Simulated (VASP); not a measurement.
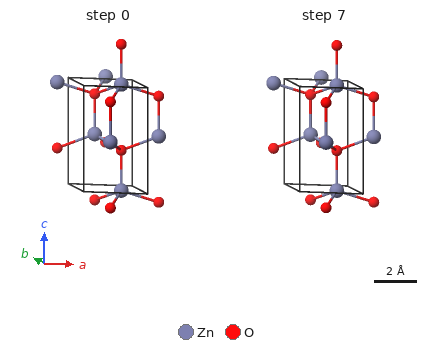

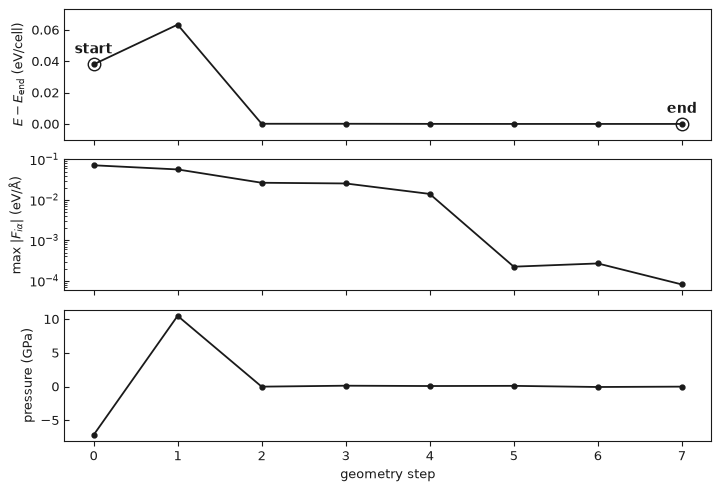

First and last geometry of a relaxation of crystalline ZnO (set up in P6_3mc), with the history of the run. A ball-and-stick model of the cell of the calculation, seen slightly off an axis.

The run lets cell and atoms move.

Method: Kohn-Sham DFT of a periodic cell, PBE, VASP PAW PBE potentials, recommended (VASP 6.6.1).

The input:
```
PREC     = Accurate       # precision mode
ENCUT    = 350            # plane-wave cutoff, eV
EDIFF    = 1E-7           # SCF threshold, eV
ISMEAR   = 0              # smearing method
SIGMA    = 0.02           # smearing width, eV
LREAL    = F              # projectors in reciprocal space
LASPH    = T              # aspherical terms in the spheres
NELM     = 60             # most SCF steps
ALGO     = Normal         # electronic algorithm
ISIF     = 3              # what is computed and relaxed
LWAVE    = F              # write WAVECAR
LCHARG   = F              # write CHGCAR
GGA      = PE             # functional
IBRION   = 2              # ionic algorithm
NSW      = 80             # ionic steps
EDIFFG   = -0.002         # ionic threshold
KPAR     = 4
```

Launched with:
```bash
cat potpaw_PBE.64/Zn/POTCAR potpaw_PBE.64/O/POTCAR > POTCAR
mpirun -np 4 vasp_std > vasp.out
```

Q: What do the curves and the structures tell?

A: It converged. The atoms keep their places relative to the cell (all moves are under 0.005 Å). The volume changes by −3.4 %, with a = b 3.249 → 3.208 Å (−1.3 %), c 5.206 → 5.160 Å (−0.9 %). Among the contacts that change: O–Zn 1.979 → 1.953 Å. The space group stays P6_3mc (No. 186). Over 7 geometry steps the energy falls by 38.0 meV per cell of the calculation. Largest force component: 0.072 eV/Å at the start, under 0.0001 eV/Å at the end. Pressure: −7.20 GPa at the start and −0.02 GPa at the end. At step 1 the optimiser overshot: the energy rose above the start, and later steps came back.

The PBE cell relaxation behind this (4 atoms in its input) took 55 s on 4 MPI ranks of Intel Xeon Platinum 8375C (Ice Lake). The host was shared with other jobs.

Follow-up:

There is a fault in the input of the VASP run above. ENCUT = 350 eV lies below the default cutoff (ENMAX) of the O potential. An incomplete basis shows most in the stress, where it acts as a false pressure (Pulay stress), and so also in a relaxed cell. The usual choice for stresses is about 1.3 times the largest ENMAX.

The run was repeated with this line in the INCAR, and nothing else changed:

```
ENCUT = 520
```

|  | first run | second run |
| --- | --- | --- |
| relaxed volume per atom (Å³) | 11.50 | 12.41 |
| relaxed length of the first cell vector (Å) | 3.208 | 3.287 |
| relaxed length of the third cell vector (Å) | 5.160 | 5.304 |
| gap on the k mesh (eV) | 0.82 | 0.72 |

With the change the relaxed volume per atom grows by 0.91 Å³ (7.9 %) and the gap falls by 0.10 eV. As far as this setting goes, the second run's values are the better ones. The other settings and the input cell are as before, and weren't tested.

Both runs used VASP 6.6.1, the later one in a build with local bug fixes that don't change this comparison. The second took 165 s on one core of an Intel Xeon 6975P-C, on a shared host.
